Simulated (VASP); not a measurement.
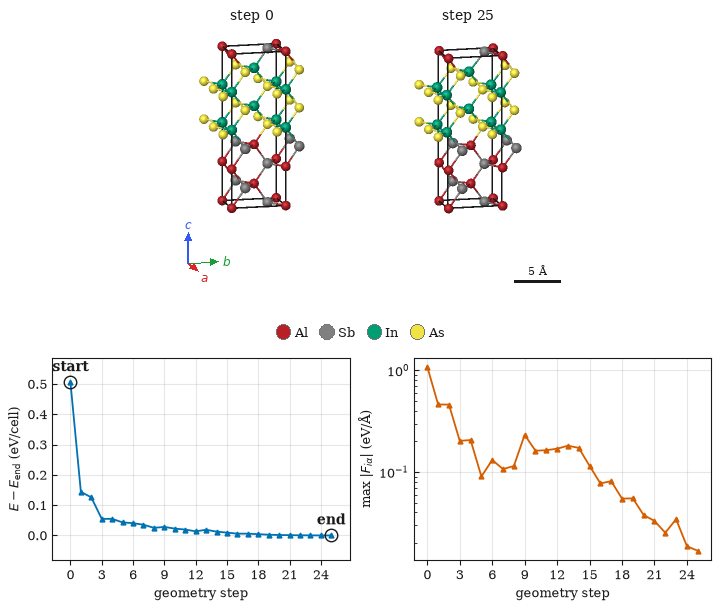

First and last geometry of a relaxation of an interface cell of composition AlInSbAs, with the history of the run. The picture is a ball-and-stick view of the cell of the calculation, seen slightly off an axis.

The run lets the atoms and part of the cell move.

Level of theory: Kohn-Sham DFT of a periodic cell, LDA, VASP PAW LDA potentials, recommended in VASP 6.6.1.

Input file:
```
PREC     = Accurate       # precision mode
ENCUT    = 220            # plane-wave cutoff, eV
EDIFF    = 1E-7           # SCF threshold, eV
ISMEAR   = 0              # smearing method
SIGMA    = 0.05           # smearing width, eV
LREAL    = False          # projectors in reciprocal space
LASPH    = True           # aspherical terms in the spheres
NELM     = 60             # most SCF steps
ALGO     = Normal         # electronic algorithm
ISIF     = 3              # what is computed and relaxed
LWAVE    = False          # write WAVECAR
LCHARG   = False          # write CHGCAR
GGA      = CA             # functional
IBRION   = 2              # ionic algorithm
NSW      = 60             # ionic steps
EDIFFG   = -0.02          # ionic threshold
LATTICE_CONSTRAINTS= .FALSE. .FALSE. .TRUE.
KPAR     = 2
```

Command:
```bash
cat potpaw_LDA.64/Al/POTCAR potpaw_LDA.64/Sb/POTCAR potpaw_LDA.64/In_d/POTCAR potpaw_LDA.64/As/POTCAR > POTCAR
mpirun -np 8 vasp_std > vasp.out
```

Did the run converge, and what did it change?

Answer. It converged. The energy falls by 0.506 eV per cell of the calculation in 25 geometry steps. Largest force component: 1.1 eV/Å at the start, 0.017 eV/Å at the end. The pressure goes from −3.01 to −1.56 GPa. An In atom moves most relative to the cell: 0.14 Å roughly along −b. Largest moves by element: In 0.14 Å, Sb 0.14 Å, Al 0.12 Å, As 0.10 Å. Cell: a unchanged at 4.346 Å, b unchanged at 6.146 Å, c 17.385 → 16.919 Å (−2.7 %). Volume −2.7 %. Near-neighbour distances that change, for instance: Al–As 2.686 → 2.436 Å, Al–As 2.637 → 2.436 Å, In–Sb 2.637 → 2.796 Å, In–Sb 2.686 → 2.795 Å. Among the angles between lasting bonds that change: Al–Sb–In 110.2° → 104.6°, Al–Sb–In 109.5° → 104.7°, Sb–In–As 108.7° → 104.5°.

The LDA cell relaxation behind this (16 atoms in its input) needed 3.7 min of wall time on 8 MPI ranks of Intel Xeon Platinum 8375C (Ice Lake). The host was shared with other jobs.

Refining the calculation:

A setting needs another look in the VASP run above. ENCUT = 220 eV lies below the default cutoff (ENMAX) of the Al potential. An incomplete basis shows most in the stress, where it acts as a false pressure (Pulay stress), and so also in a relaxed cell. The usual choice for stresses is about 1.3 times the largest ENMAX.

The run was repeated with this line in the INCAR, and nothing else changed:

```
ENCUT = 320
```

|  | first run | second run |
| --- | --- | --- |
| relaxed volume per atom (Å³) | 28.24 | 28.42 |
| relaxed length of the third cell vector (Å) | 16.919 | 17.025 |

With the change the relaxed volume per atom grows by 0.18 Å³ (0.6 %). As far as this setting goes, the second run's values are the better ones. The other settings and the input cell are as before, and weren't tested. Both runs hold part of the cell fixed (LATTICE_CONSTRAINTS).

Both runs used VASP 6.6.1, the later one in a build with local bug fixes that don't change this comparison. The second took 13 min on one core of an Intel Xeon 6975P-C, on a shared host.
